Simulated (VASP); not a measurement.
**Re: geometry relaxation (part 4 of 5)**

Re (interface cell, 12 atoms in the cell); Kohn-Sham DFT of a periodic cell, LDA, VASP PAW LDA potentials, recommended, no spin polarisation (VASP 6.6.1); cutoff 520 eV, 19×19×3 k-mesh, methfessel-paxton of 0.1 eV. 

Geometry of the input (Å; fractional positions):
```
2.7416  -0.0000  0.0000
-1.3708  2.3743  0.0000
0.0000  0.0000  26.5224
Re 0.0000  0.0000  0.0000
Re 0.3333  0.6667  0.0833
Re 0.0000  0.0000  0.1667
Re 0.3333  0.6667  0.2500
Re 0.6667  0.3333  0.3333
Re 0.0000  0.0000  0.4167
Re 0.6667  0.3333  0.5000
Re 0.0000  0.0000  0.5833
Re 0.3333  0.6667  0.6667
Re 0.6667  0.3333  0.7500
Re 0.3333  0.6667  0.8333
Re 0.6667  0.3333  0.9167
```

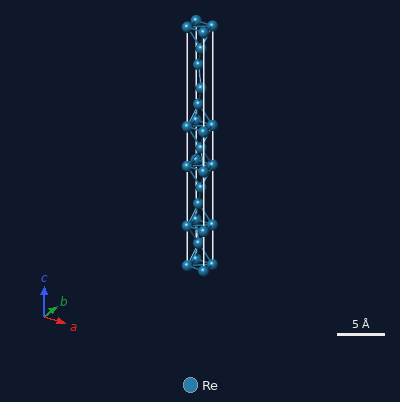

Fig. 1: The geometry at step 2, counting from 0 (ball-and-stick view of the cell of the calculation, seen slightly off an axis).

### Parts of OUTCAR, continued
```
 k-point     1 :       0.0000    0.0000    0.0000
  band No.  band energies     occupation
      1      -1.8213      2.00000
      2      -1.4862      2.00000
      3      -1.4862      2.00000
      4      -0.5692      2.00000
      5      -0.5692      2.00000
      6       0.5463      2.00000
      7       0.5740      2.00000
      8       1.2514      2.00000
      9       1.2514      2.00000
     10       1.3723      2.00000
     11       1.3966      2.00000
     12       1.3966      2.00000
     13       5.5868      2.00000
     14       5.7534      2.00000
     15       5.8276      2.00000
     16       5.8276      2.00000
     17       6.1671      2.00000
     18       6.1671      2.00000
     19       6.1671      2.00000
     20       6.1671      2.00000
     21       6.2516      2.00000
     22       6.2516      2.00000
     23       6.2720      2.00000
     24       6.2720      2.00000
     25       6.3585      2.00000
     26       6.3585      2.00000
     27       6.3585      2.00000
     28       6.3585      2.00000
     29       6.4181      2.00000
     30       6.4181      2.00000
     31       6.4866      2.00000
     32       6.4866      2.00000
     33       6.5144      2.00000
     34       6.5946      2.00000
     35       6.5946      2.00000
     36       6.6347      2.00000
     37       6.6347      2.00000
     38       6.6347      2.00000
     39       6.6347      2.00000
     40       6.8785      2.00000
     41       6.8785      2.00000
     42       7.1084      2.00000
     43       7.1084      2.00000
     44       7.1084      2.00000
     45       7.1084      2.00000
     46       8.0226      2.00404
     47       8.0226      2.00405
     48       8.8785     -0.00000
     49       8.8785     -0.00000
     50       8.8790     -0.00000

 k-point     2 :       0.0526    0.0000    0.0000
  band No.  band energies     occupation
      1      -1.7040      2.00000
      2      -1.3722      2.00000
      3      -1.3716      2.00000
      4      -0.4607      2.00000
      5      -0.4606      2.00000
      6       0.6573      2.00000
      7       0.6847      2.00000
      8       1.3687      2.00000
      9       1.3716      2.00000
     10       1.4853      2.00000
     11       1.5107      2.00000
     12       1.5127      2.00000
     13       5.4500      2.00000
     14       5.5901      2.00000
     15       5.7041      2.00000
     16       5.7155      2.00000
     17       5.9946      2.00000
     18       6.0036      2.00000
     19       6.0864      2.00000
     20       6.0905      2.00000
     21       6.1137      2.00000
     22       6.2524      2.00000
     23       6.2655      2.00000
     24       6.3175      2.00000
     25       6.3268      2.00000
     26       6.3269      2.00000
     27       6.3415      2.00000
     28       6.3416      2.00000
     29       6.3499      2.00000
     30       6.4327      2.00000
     31       6.4495      2.00000
     32       6.4643      2.00000
     33       6.4900      2.00000
     34       6.6940      2.00000
     35       6.7257      2.00000
     36       6.7272      2.00000
     37       6.7344      2.00000
     38       6.7386      2.00000
     39       6.7406      2.00000
     40       6.8737      2.00000
     41       6.9597      2.00000
     42       7.1186      2.00000
     43       7.1355      2.00000
     44       7.1963      2.00000
     45       7.2137      2.00000
     46       7.7496      2.00000
     47       7.8001      2.00000
     48       8.5603     -0.00018
     49       8.6482     -0.00000
     50       8.6484     -0.00000

 k-point     3 :       0.1053    0.0000    0.0000
  band No.  band energies     occupation
      1      -1.3614      2.00000
      2      -1.0422      2.00000
      3      -1.0375      2.00000
      4      -0.1505      2.00000
      5      -0.1488      2.00000
      6       0.9691      2.00000
      7       0.9988      2.00000
      8       1.6955      2.00000
      9       1.7220      2.00000
     10       1.8070      2.00000
     11       1.8296      2.00000
     12       1.8482      2.00000
     13       5.1028      2.00000
     14       5.2425      2.00000
     15       5.3582      2.00000
     16       5.3819      2.00000
     17       5.5691      2.00000
     18       5.5901      2.00000
     19       5.7295      2.00000
     20       5.7462      2.00000
     21       5.7786      2.00000
     22       6.0254      2.00000
     23       6.0265      2.00000
     24       6.0816      2.00000
     25       6.2180      2.00000
     26       6.2489      2.00000
     27       6.3093      2.00000
     28       6.5100      2.00000
     29       6.5226      2.00000
     30       6.6337      2.00000
     31       6.6692      2.00000
     32       6.6802      2.00000
     33       6.6953      2.00000
     34       6.7785      2.00000
     35       6.8065      2.00000
     36       6.8218      2.00000
     37       6.9867      2.00000
     38       6.9875      2.00000
     39       7.0028      2.00000
     40       7.0056      2.00000
     41       7.0165      2.00000
     42       7.0742      2.00000
     43       7.1938      2.00000
     44       7.2703      2.00000
     45       7.4431      2.00000
     46       7.4642      2.00000
     47       7.5087      2.00000
     48       7.8524      2.00000
     49       8.3366      0.03646
     50       8.3753     -0.06935

 k-point     4 :       0.1579   -0.0000    0.0000
  band No.  band energies     occupation
      1      -0.8231      2.00000
      2      -0.5333      2.00000
      3      -0.5144      2.00000
      4       0.3110      2.00000
      5       0.3203      2.00000
      6       1.4017      2.00000
      7       1.4568      2.00000
      8       2.1449      2.00000
      9       2.2550      2.00000
     10       2.2729      2.00000
     11       2.2744      2.00000
     12       2.3519      2.00000
     13       4.6452      2.00000
     14       4.7545      2.00000
     15       4.9124      2.00000
     16       4.9700      2.00000
     17       5.0802      2.00000
     18       5.2247      2.00000
     19       5.2826      2.00000
     20       5.3443      2.00000
     21       5.3611      2.00000
     22       5.6325      2.00000
     23       5.6735      2.00000
     24       5.7580      2.00000
     25       5.8836      2.00000
     26       6.0119      2.00000
     27       6.1505      2.00000
     28       6.4334      2.00000
     29       6.6471      2.00000
     30       6.7206      2.00000
     31       6.8124      2.00000
     32       6.8306      2.00000
     33       6.8570      2.00000
     34       6.8725      2.00000
     35       6.8863      2.00000
     36       7.0588      2.00000
     37       7.0603      2.00000
     38       7.0614      2.00000
     39       7.0860      2.00000
     40       7.1281      2.00000
     41       7.4114      2.00000
     42       7.4123      2.00000
     43       7.4177      2.00000
     44       7.4570      2.00000
     45       7.5403      2.00000
     46       7.5640      2.00000
     47       7.8560      2.00000
     48       7.9542      2.00014
     49       8.1401      2.07065
     50       8.1428      2.06987

 k-point     5 :       0.2105   -0.0000    0.0000
  band No.  band energies     occupation
      1      -0.1438      2.00000
      2       0.0853      2.00000
      3       0.1404      2.00000
      4       0.8268      2.00000
      5       0.8613      2.00000
      6       1.7994      2.00000
      7       1.9152      2.00000
      8       2.5174      2.00000
      9       2.6541      2.00000
     10       2.7403      2.00000
     11       2.8342      2.00000
     12       2.8882      2.00000
     13       4.1493      2.00000
     14       4.1921      2.00000
     15       4.5245      2.00000
     16       4.6938      2.00000
     17       4.7023      2.00000
     18       4.7094      2.00000
     19       4.8636      2.00000
     20       5.0167      2.00000
     21       5.1061      2.00000
     22       5.2870      2.00000
     23       5.3339      2.00000
     24       5.4419      2.00000
     25       5.6492      2.00000
     26       5.6874      2.00000
     27       6.0662      2.00000
     28       6.1272      2.00000
     29       6.4847      2.00000
     30       6.5286      2.00000
     31       6.6311      2.00000
     32       6.7332      2.00000
     33       6.7729      2.00000
     34       6.9564      2.00000
     35       7.0332      2.00000
     36       7.0714      2.00000
     37       7.0991      2.00000
     38       7.4236      2.00000
     39       7.4511      2.00000
     40       7.4707      2.00000
     41       7.5216      2.00000
     42       7.5866      2.00000
     43       7.7282      2.00000
     44       7.8063      2.00000
     45       8.0719      2.02325
     46       8.0944      2.04134
     47       8.2653      0.90522
     48       8.3571     -0.04455
     49       8.3932     -0.06768
     50       8.3988     -0.06418

 [... the levels of 18 k-points are left out ...]

 k-point    24 :       0.3158    0.1053    0.0000
  band No.  band energies     occupation
      1       1.7829      2.00000
      2       1.8048      2.00000
      3       1.8181      2.00000
      4       2.0537      2.00000
      5       2.1509      2.00000
      6       2.1766      2.00000
      7       2.3985      2.00000
      8       2.4192      2.00000
      9       2.6598      2.00000
     10       2.8467      2.00000
     11       2.9190      2.00000
     12       2.9661      2.00000
     13       3.2553      2.00000
     14       3.3609      2.00000
     15       3.4897      2.00000
     16       3.8372      2.00000
     17       3.8658      2.00000
     18       4.0679      2.00000
     19       4.3938      2.00000
     20       4.4517      2.00000
     21       4.8139      2.00000
     22       5.1714      2.00000
     23       5.6645      2.00000
     24       5.7028      2.00000
     25       5.8779      2.00000
     26       6.0319      2.00000
     27       6.0429      2.00000
     28       6.2156      2.00000
     29       6.2552      2.00000
     30       6.2563      2.00000
     31       6.5151      2.00000
     32       6.6204      2.00000
     33       6.8987      2.00000
     34       7.0683      2.00000
     35       7.1311      2.00000
     36       7.2449      2.00000
     37       7.5037      2.00000
     38       7.5430      2.00000
     39       7.5818      2.00000
     40       7.7144      2.00000
     41       7.7304      2.00000
     42       8.5749     -0.00008
     43       8.6783     -0.00000
     44       9.4457     -0.00000
     45       9.5556     -0.00000
     46      10.0445     -0.00000
     47      10.0849     -0.00000
     48      10.1046     -0.00000
     49      10.5457      0.00000
     50      10.5788      0.00000

 [... further k-points ...]

------------------------ aborting loop because EDIFF is reached ----------------------------------------

  FORCE on cell =-STRESS in cart. coord.  units (eV):
  Direction    XX          YY          ZZ          XY          YZ          ZX
  --------------------------------------------------------------------------------------
  -------------------------------------------------------------------------------------
  Total       -0.2627985     -0.2627985      0.0452156      0.0000000     -0.0000000      0.0000000
  in kB       -2.4361886     -2.4361885      0.4191569      0.0000000     -0.0000000      0.0000000
  external PRESSURE =      -1.4844067 kB  Pullay stress =       0.0000000 kB

 VOLUME and BASIS-vectors are now :
 -----------------------------------------------------------------------------
  energy-cutoff  :      520.00
  volume of cell :      172.83
      direct lattice vectors                 reciprocal lattice vectors
     2.741644960  0.000000000  0.000000000     0.364744529  0.210585353  0.000000000
    -1.370822480  2.374334170  0.000000000     0.000000000  0.421170707  0.000000000
     0.000000000  0.000000000 26.550302422     0.000000000  0.000000000  0.037664354

 POSITION                                       TOTAL-FORCE (eV/Angst)
 -----------------------------------------------------------------------------------
      0.00000      0.00000     26.54726        -0.000000      0.000000     -0.004600
     -0.00000      1.58289      2.22592         0.000000     -0.000000     -0.000610
     -0.00000      0.00000      4.41166        -0.000000      0.000000      0.000610
     -0.00000      1.58289      6.64062         0.000000     -0.000000      0.004600
      1.37082      0.79144      8.84705        -0.000000      0.000000     -0.004600
      0.00000      0.00000     11.07602         0.000000     -0.000000     -0.000610
      1.37082      0.79144     13.26176        -0.000000      0.000000      0.000610
     -0.00000      0.00000     15.49072         0.000000     -0.000000      0.004600
     -0.00000      1.58289     17.69716        -0.000000      0.000000     -0.004600
      1.37082      0.79144     19.92612        -0.000000     -0.000000     -0.000610
     -0.00000      1.58289     22.11186         0.000000      0.000000      0.000610
      1.37082      0.79144     24.34082         0.000000     -0.000000      0.004600
 -----------------------------------------------------------------------------------
    total drift:                               -0.000000      0.000000     -0.000015

  FREE ENERGIE OF THE ION-ELECTRON SYSTEM (eV)
  ---------------------------------------------------
  free  energy   TOTEN  =      -164.8490953238 eV

  energy  without entropy=     -164.8477882907  energy(sigma->0) =     -164.84865965

 reached required accuracy - stopping structural energy minimisation
```

### CONTCAR
```
Re
   1.00000000000000
     2.7416449599999999    0.0000000000000000    0.0000000000000000
    -1.3708224800000000    2.3743341700000000    0.0000000000000000
     0.0000000000000000    0.0000000000000000   26.5503024224018525
  Re
    12
Direct
     0.0000000000000000    0.0000000000000000    0.9998852535665659
     0.3333330000000032    0.6666669999999968    0.0838377597055340
     0.0000000000000000    0.0000000000000000    0.1661622402944660
     0.3333330000000032    0.6666669999999968    0.2501147464334343
     0.6666669999999968    0.3333330000000032    0.3332185835665678
     0.0000000000000000    0.0000000000000000    0.4171710997055298
     0.6666669999999968    0.3333330000000032    0.4994955702944681
     0.0000000000000000    0.0000000000000000    0.5834480764334362
     0.3333330000000032    0.6666669999999968    0.6665519235665638
     0.6666669999999968    0.3333330000000032    0.7505044297055319
     0.3333330000000032    0.6666669999999968    0.8328289002944702
     0.6666669999999968    0.3333330000000032    0.9167814164334320

  0.00000000E+00  0.00000000E+00  0.00000000E+00
  0.00000000E+00  0.00000000E+00  0.00000000E+00
  0.00000000E+00  0.00000000E+00  0.00000000E+00
  0.00000000E+00  0.00000000E+00  0.00000000E+00
  0.00000000E+00  0.00000000E+00  0.00000000E+00
  0.00000000E+00  0.00000000E+00  0.00000000E+00
  0.00000000E+00  0.00000000E+00  0.00000000E+00
  0.00000000E+00  0.00000000E+00  0.00000000E+00
  0.00000000E+00  0.00000000E+00  0.00000000E+00
  0.00000000E+00  0.00000000E+00  0.00000000E+00
  0.00000000E+00  0.00000000E+00  0.00000000E+00
  0.00000000E+00  0.00000000E+00  0.00000000E+00
```

### Trajectory as extended XYZ (Å, eV, eV/Å), 7 frames, from step=0 to step=6
```
12
Lattice="2.7416 0.0000 0.0000 -1.3708 2.3743 0.0000 0.0000 0.0000 26.5224" Properties=species:S:1:pos:R:3:forces:R:3 step=0 energy=-164.84075
Re    0.0000    0.0000    0.0000    0.0000   0.0000   0.0142
Re    0.0000    1.5829    2.2102    0.0000   0.0000   0.1951
Re    0.0000    0.0000    4.4204    0.0000   0.0000  -0.1951
Re    0.0000    1.5829    6.6306    0.0000   0.0000  -0.0142
Re    1.3708    0.7914    8.8408    0.0000   0.0000   0.0142
Re    0.0000    0.0000   11.0510    0.0000   0.0000   0.1951
Re    1.3708    0.7914   13.2612    0.0000   0.0000  -0.1951
Re    0.0000    0.0000   15.4714    0.0000   0.0000  -0.0142
Re    0.0000    1.5829   17.6816    0.0000   0.0000   0.0142
Re    1.3708    0.7914   19.8918    0.0000   0.0000   0.1951
Re    0.0000    1.5829   22.1020    0.0000   0.0000  -0.1951
Re    1.3708    0.7914   24.3122    0.0000   0.0000  -0.0142
12
Lattice="2.7416 0.0000 0.0000 -1.3708 2.3743 0.0000 0.0000 0.0000 26.6069" Properties=species:S:1:pos:R:3:forces:R:3 step=1 energy=-164.84613
Re   -1.3708    2.3743    0.0007    0.0000   0.0000  -0.0418
Re    0.0000    1.5829    2.2267    0.0000   0.0000   0.0480
Re    1.3708    2.3743    4.4250    0.0000   0.0000  -0.0480
Re    0.0000    1.5829    6.6510    0.0000   0.0000   0.0418
Re    1.3708    0.7914    8.8697    0.0000   0.0000  -0.0418
Re    0.0000    0.0000   11.0957    0.0000   0.0000   0.0480
Re    1.3708    0.7914   13.2940    0.0000   0.0000  -0.0480
Re    2.7416    0.0000   15.5200    0.0000   0.0000   0.0418
Re    0.0000    1.5829   17.7386    0.0000   0.0000  -0.0418
Re    1.3708    0.7914   19.9646    0.0000   0.0000   0.0480
Re    0.0000    1.5829   22.1630    0.0000   0.0000  -0.0480
Re    1.3708    0.7914   24.3890    0.0000   0.0000   0.0418
12
Lattice="2.7416 0.0000 0.0000 -1.3708 2.3743 0.0000 0.0000 0.0000 26.5922" Properties=species:S:1:pos:R:3:forces:R:3 step=2 energy=-164.84639
Re    0.0000    0.0000    0.0006    0.0000   0.0000  -0.0326
Re    0.0000    1.5829    2.2238    0.0000   0.0000   0.0730
Re    0.0000    0.0000    4.4242    0.0000   0.0000  -0.0730
Re    0.0000    1.5829    6.6475    0.0000   0.0000   0.0326
Re    1.3708    0.7914    8.8646    0.0000   0.0000  -0.0326
Re    0.0000    0.0000   11.0879    0.0000   0.0000   0.0730
Re    1.3708    0.7914   13.2883    0.0000   0.0000  -0.0730
Re    0.0000    0.0000   15.5116    0.0000   0.0000   0.0326
Re    0.0000    1.5829   17.7287    0.0000   0.0000  -0.0326
Re    1.3708    0.7914   19.9520    0.0000   0.0000   0.0730
Re    0.0000    1.5829   22.1524    0.0000   0.0000  -0.0730
Re    1.3708    0.7914   24.3756    0.0000   0.0000   0.0326
12
Lattice="2.7416 0.0000 0.0000 -1.3708 2.3743 0.0000 0.0000 0.0000 26.5116" Properties=species:S:1:pos:R:3:forces:R:3 step=3 energy=-164.84680
Re   -1.3708    2.3743   26.5110    0.0000   0.0000  -0.0677
Re    0.0000    1.5829    2.2261    0.0000   0.0000  -0.0744
Re    1.3708    2.3743    4.4018    0.0000   0.0000   0.0744
Re    0.0000    1.5829    6.6284    0.0000   0.0000   0.0677
Re    1.3708    0.7914    8.8367    0.0000   0.0000  -0.0677
Re    0.0000    0.0000   11.0633    0.0000   0.0000  -0.0744
Re    1.3708    0.7914   13.2390    0.0000   0.0000   0.0744
Re    2.7416    0.0000   15.4656    0.0000   0.0000   0.0677
Re    0.0000    1.5829   17.6738    0.0000   0.0000  -0.0677
Re    1.3708    0.7914   19.9005    0.0000   0.0000  -0.0744
Re    0.0000    1.5829   22.0762    0.0000   0.0000   0.0744
Re    1.3708    0.7914   24.3028    0.0000   0.0000   0.0677
12
Lattice="2.7416 0.0000 0.0000 -1.3708 2.3743 0.0000 0.0000 0.0000 26.5494" Properties=species:S:1:pos:R:3:forces:R:3 step=4 energy=-164.84856
Re    0.0000    0.0000   26.5494    0.0000   0.0000  -0.0510
Re    0.0000    1.5829    2.2250    0.0000   0.0000  -0.0017
Re    0.0000    0.0000    4.4123    0.0000   0.0000   0.0017
Re    0.0000    1.5829    6.6374    0.0000   0.0000   0.0510
Re    1.3708    0.7914    8.8498    0.0000   0.0000  -0.0510
Re    0.0000    0.0000   11.0748    0.0000   0.0000  -0.0017
Re    1.3708    0.7914   13.2621    0.0000   0.0000   0.0017
Re    0.0000    0.0000   15.4872    0.0000   0.0000   0.0510
Re    0.0000    1.5829   17.6996    0.0000   0.0000  -0.0510
Re    1.3708    0.7914   19.9246    0.0000   0.0000  -0.0017
Re    0.0000    1.5829   22.1119    0.0000   0.0000   0.0017
Re    1.3708    0.7914   24.3370    0.0000   0.0000   0.0510
```

(Continued in part 5 of 5.)

Time and hardware: the LDA cell relaxation behind this (12 atoms in its input) took 57 min of wall time on 4 MPI ranks of Intel Xeon Platinum 8488C (Sapphire Rapids). The command was `mpirun -np 4 vasp_std > vasp.out`. The host was shared with other jobs, which can slow a run.

A second look at the settings:

There is a warning in the output of the VASP run above:

```
Your highest band is occupied at some k-points! Unless you are
performing a calculation for an insulator or semiconductor, without
unoccupied bands, you have included TOO FEW BANDS!! Please increase
the parameter NBANDS in file INCAR to ensure that the highest band
is unoccupied at all k-points. It is always recommended to include
a few unoccupied bands to accelerate the convergence of
molecular-dynamics runs (even for insulators or semiconductors),
since the presence of unoccupied bands improves wavefunction
prediction and helps to suppress 'band-crossings'.
```

With 50 bands the highest one wasn't always empty. A run without an empty band can't tell whether further states should be occupied, and if they should, its results are off.

So the calculation was run again with this line in the INCAR, and nothing else changed:

```
NBANDS = 70
```

The warning no longer appears.

|  | first run | second run |
| --- | --- | --- |
| energy per atom, σ → 0 (eV) | -13.7374 | -13.7374 |
| relaxed volume per atom (Å³) | 14.40 | 14.40 |

Here the values hardly move, which could only be known by checking. Both runs hold part of the cell fixed (LATTICE_CONSTRAINTS).

Both runs used VASP 6.6.1, the later one in a build with local bug fixes. The second took 85 min on one core of an Intel Xeon 6975P-C, on a shared host.
